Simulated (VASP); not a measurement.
System: cubic perovskite-type HfPbO₃, space group Pm-3m (No. 221), 5 atoms in the cell; cubic a = 4.155 Å. Starting point: PBEsol, VASP PAW PBE potentials, release 64 (Pb_d_GW, Hf_sv_GW, O_GW), no spin polarisation, no spin-orbit coupling, 4×4×4 k mesh, 500 eV cutoff, Gaussian smearing of 0.01 eV (VASP 6.6.1). Many-body step: G0W0 with GW iterations 1, cutoff of the response function 150 eV, frequency points 50 and empty bands 299.

In PBEsol the smallest gap over these k points is 2.32 eV, with direct gaps of 2.37 eV at X, 4.31 eV at M and 4.57 eV at Γ.

What does G0W0 give?

Answer. Over the k points that were corrected, the smallest gap goes from 2.32 eV in PBEsol (M to X) to 3.40 eV in G0W0 (M to X), a change of +1.08 eV (+47 %). Counted from the valence top, the lowest empty level moves by +1.08 eV at X, +1.04 eV at M and +1.97 eV at Γ; over the 10 points that were corrected the shifts run from +1.04 to +1.97 eV: a spread of 0.93 eV on a mean of 1.30 eV, so one scissor shift doesn't describe this level. At (0.25, 0.00, 0.00) two empty levels change order: the one that is lowest in PBEsol moves by +2.00 eV. The top filled level also moves against the valence top, by −0.16 eV at X. The quasiparticle weight (renormalisation factor) lies between 0.77 and 0.85 for the top filled and first empty levels.

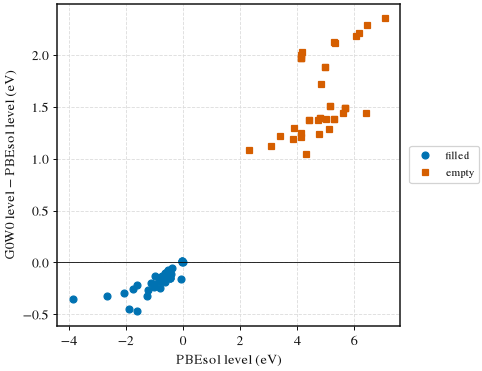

Change of each level from PBEsol to G0W0 against its PBEsol energy, both sets counted from their own valence top. Levels over 8 eV under the top or 5 eV above the conduction bottom aren't drawn.

| k point | PBEsol direct gap (eV) | G0W0 direct gap (eV) |
| --- | --- | --- |
| X | 2.37 | 3.61 |
| M | 4.31 | 5.35 |
| Γ | 4.57 | 6.68 |

Bands, screening cutoff and mesh are small and nothing is extrapolated, so the quasiparticle values aren't converged. The PAW data sets were made with another functional. Spin-orbit coupling is left out, which matters for Pb and Hf. HfPbO3 is cubic only at high temperature; at room temperature it is distorted.

The VASP run behind this (5 atoms in its input) took 9.7 min of wall time on 4 MPI ranks of Intel Xeon Platinum 8488C (Sapphire Rapids). Command: `mpirun -np 4 vasp_std > vasp.out`. The host was shared with other jobs.

Checking the settings:

There is a warning in the output of the VASP run above:

```
Automatic setting of frequency mesh for GW failed. Frequency mesh
properly not suitable for determining QP energies. Consider
increasing number of kpoints.
```

The frequency grid, with NOMEGA = 50 and OMEGAMAX left to VASP, is too coarse for a Kohn–Sham gap of 2.32 eV. By default VASP stretches the grid to reach the deepest valence level, and Hf_sv_GW holds deep semicore states, so few points are left for the transitions near the gap. The warning speaks of k-points, but it appears when OMEGAMAX/NOMEGA is more than about half the Kohn–Sham gap, and a denser frequency grid ends it on the same k mesh.

So the calculation was run again with these lines in the INCAR, and nothing else changed:

```
NOMEGA = 96
OMEGAMAX = 30
```

The warning no longer appears. A third run, with NOMEGA = 192, tests whether that is enough.

|  | first run | second run | third run |
| --- | --- | --- | --- |
| quasiparticle gap (eV) | 3.39 | 2.74 | 2.73 |
| least direct quasiparticle gap (eV) | 3.61 | 3.00 | 2.99 |

The coarse grid made the gap 0.65 eV wider than the second run's. Refining further moves it by only 0.01 eV, so about 2.73 eV is the value to keep from these settings. The k mesh, the bands and the response cutoff are unchanged, so this says nothing about their convergence.

All runs used VASP 6.6.1, the later ones in a build with local bug fixes that don't change this comparison. The second took 28 min on one core of an Intel Xeon 6975P-C, on a shared host.
